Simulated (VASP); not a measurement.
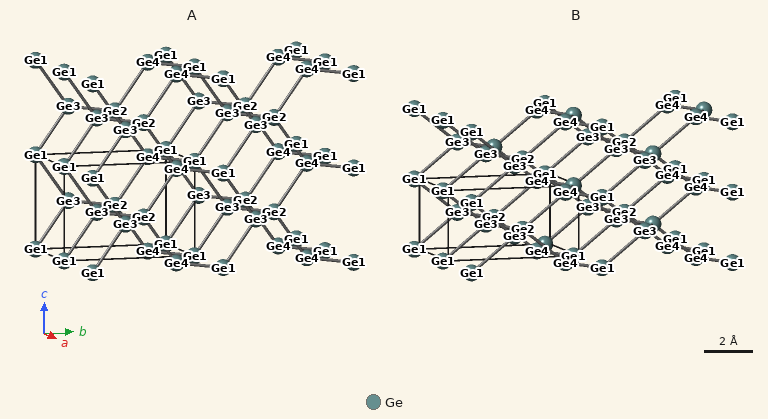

Two geometries of crystalline Ge (a generated structure, set up in Imma), drawn at one scale. One is the start of a relaxation, the other its converged end. Style: ball-and-stick. Shown: the cell of the calculation, repeated 2 × 2 × 2 with one cell outlined, slightly off an axis.

These are results of Kohn-Sham DFT of a periodic cell, LDA, VASP PAW LDA potentials, recommended (VASP 6.6.1), not measurements. Set-up: plane-wave cutoff 220 eV; k-point mesh 3 × 2 × 3; occupations gaussian; smearing width 0.02 eV; no spin polarisation.

Q: Which one is relaxed?

A: Structure B is the relaxed one. The run lets the atoms and part of the cell move. The energy falls by 2.508 eV per cell of the calculation in 29 geometry steps. The largest force component goes from 0.14 to 0.0016 eV/Å. The pressure goes from −67.33 to −4.37 GPa. The largest moves relative to the cell, 0.23 Å, are those of Ge1, Ge2, Ge3 and Ge4. Ge1 goes along −b. The drawn cell changes as follows: a unchanged at 4.039 Å, b unchanged at 5.713 Å, c 3.981 → 2.967 Å (−25.5 %); the volume changes by −25.5 %. Some distances before and after: Ge1–Ge4 2.474 → 2.243 Å, Ge1–Ge3 2.450 → 2.394 Å. Among the angles between lasting bonds that change: Ge3–Ge1–Ge3 108.7° → 76.6°, Ge4–Ge1–Ge4 109.5° → 128.4°. The space group stays Imma (No. 74). At step 1 the optimiser overshot: the energy rose above the start, and the next steps came back. The volume changes by over a tenth within one run on a fixed set of plane waves, so the end point should be relaxed again from the new cell.

Time and hardware: the LDA cell relaxation behind this (4 atoms in its input) took 84 s of wall time on one MPI rank of Intel Xeon 6975P-C (Granite Rapids). Launch command: `mpirun -np 1 vasp_std > vasp.out`. The host was shared with other jobs.

Follow-up:

A setting needs another look in the VASP run above. ENCUT = 220 eV lies below the default cutoff (ENMAX) of the Ge_d potential. An incomplete basis shows most in the stress, where it acts as a false pressure (Pulay stress), and so also in a relaxed cell. The usual choice for stresses is about 1.3 times the largest ENMAX.

So the calculation was run again with this line in the INCAR, and nothing else changed:

```
ENCUT = 410
```

|  | first run | second run |
| --- | --- | --- |
| relaxed volume per atom (Å³) | 17.12 | 23.13 |
| relaxed length of the third cell vector (Å) | 2.967 | 4.010 |

With the change the relaxed volume per atom grows by 6.01 Å³ (35 %). As far as this setting goes, the second run's values are the better ones. The other settings and the input cell are as before, and weren't tested. The table's cell vectors are those of the input file, which needn't be the axes named or drawn above. Both runs hold part of the cell fixed (LATTICE_CONSTRAINTS).

Both runs used VASP 6.6.1, the later one in a build with local bug fixes that don't change this comparison. The second took 29 s on one core of an Intel Xeon 6975P-C, on a shared host.
